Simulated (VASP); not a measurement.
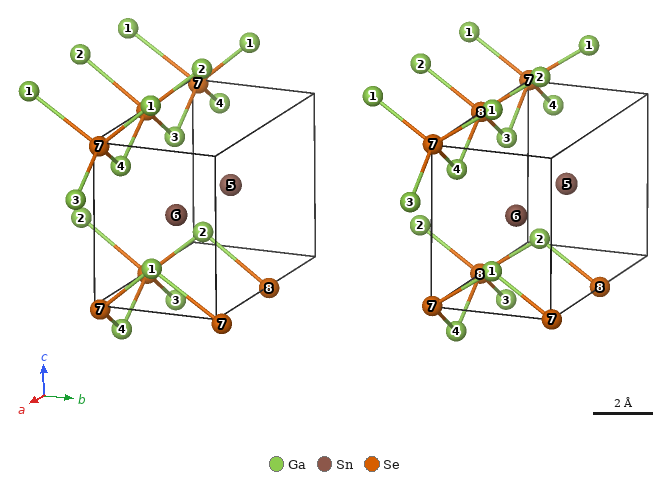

Two geometries of solid Ga₂SnSe (a generated structure, set up in P1), drawn at one scale. One is the start of a relaxation, the other its converged end. Style: ball-and-stick. Shown: the cell of the calculation, slightly off an axis.

Theory: Kohn-Sham DFT of a periodic cell, PBE, VASP PAW PBE potentials, recommended in VASP 6.6.1. Settings: plane-wave cutoff 520 eV; k-point mesh 3 × 5 × 4; occupations gaussian; smearing width 0.15 eV; no spin polarisation.

**Which geometry has the lower energy?**

The right one is the relaxed one. The run lets cell and atoms move. The largest moves relative to the cell, 0.22 Å, are those of Ga2 and Se7. Se7 goes roughly along [0 −1 1]. By element the largest moves are Se 0.22 Å, Ga 0.22 Å, Sn 0.18 Å. The volume changes by −3.9 %, with a 8.992 → 8.866 Å (−1.4 %), b 4.502 → 4.434 Å (−1.5 %), c 5.835 → 5.771 Å (−1.1 %), α 90.8° → 90.0°, β 89.1° → 90.1°, γ 90.5° → 90.0°. Near-neighbour distances that change, for instance: Ga1–Se7 3.104 → 2.675 Å, Ga2–Se8 3.003 → 2.688 Å, Ga2–Sn5 2.460 → 2.624 Å, Ga1–Sn6 2.462 → 2.626 Å. Bond angles that change, for instance: Se8–Ga2–Se8 104.7° → 112.4°, Ga2–Se8–Ga2 104.7° → 112.4°, Se7–Ga4–Se8 119.4° → 112.6°. The space group stays P1 (No. 1). The energy falls by 92.4 meV per atom in 45 geometry steps. The largest force component goes from 2 to 0.019 eV/Å. The pressure goes from 0.16 to 0.14 GPa.

Time and hardware: the PBE cell relaxation behind this (8 atoms in its input) needed 15 min of wall time on 4 MPI ranks of Intel Xeon Platinum 8488C (Sapphire Rapids). Command: `mpirun -np 4 vasp_std > vasp.out`. The host was shared, so the time is rough.

Refining the calculation:

There is a warning in the output of the VASP run above:

```
You have a (more or less) 'small supercell' and for smaller cells
it is recommended to use the reciprocal-space projection scheme!
The real-space optimization is not efficient for small cells and it
is also less accurate ...
Therefore, set LREAL=.FALSE. in the INCAR file.
```

LREAL = Auto evaluates the projectors on a real-space grid. That approximation is meant to save time in large cells, and LREAL = .FALSE. avoids its error.

So the calculation was run again with this line in the INCAR, all else as before:

```
LREAL = .FALSE.
```

The warning no longer appears.

|  | first run | second run |
| --- | --- | --- |
| relaxed length of the first cell vector (Å) | 8.866 | 8.883 |
| relaxed length of the second cell vector (Å) | 4.434 | 4.441 |
| relaxed length of the third cell vector (Å) | 5.771 | 5.775 |

Here the values hardly move, which could only be known by checking. The table's cell vectors are those of the input file, which needn't be the axes named or drawn above.

Both runs used VASP 6.6.1, the later one in a build with local bug fixes. The second took 42 min on one core of an Intel Xeon 6975P-C, on a shared host.
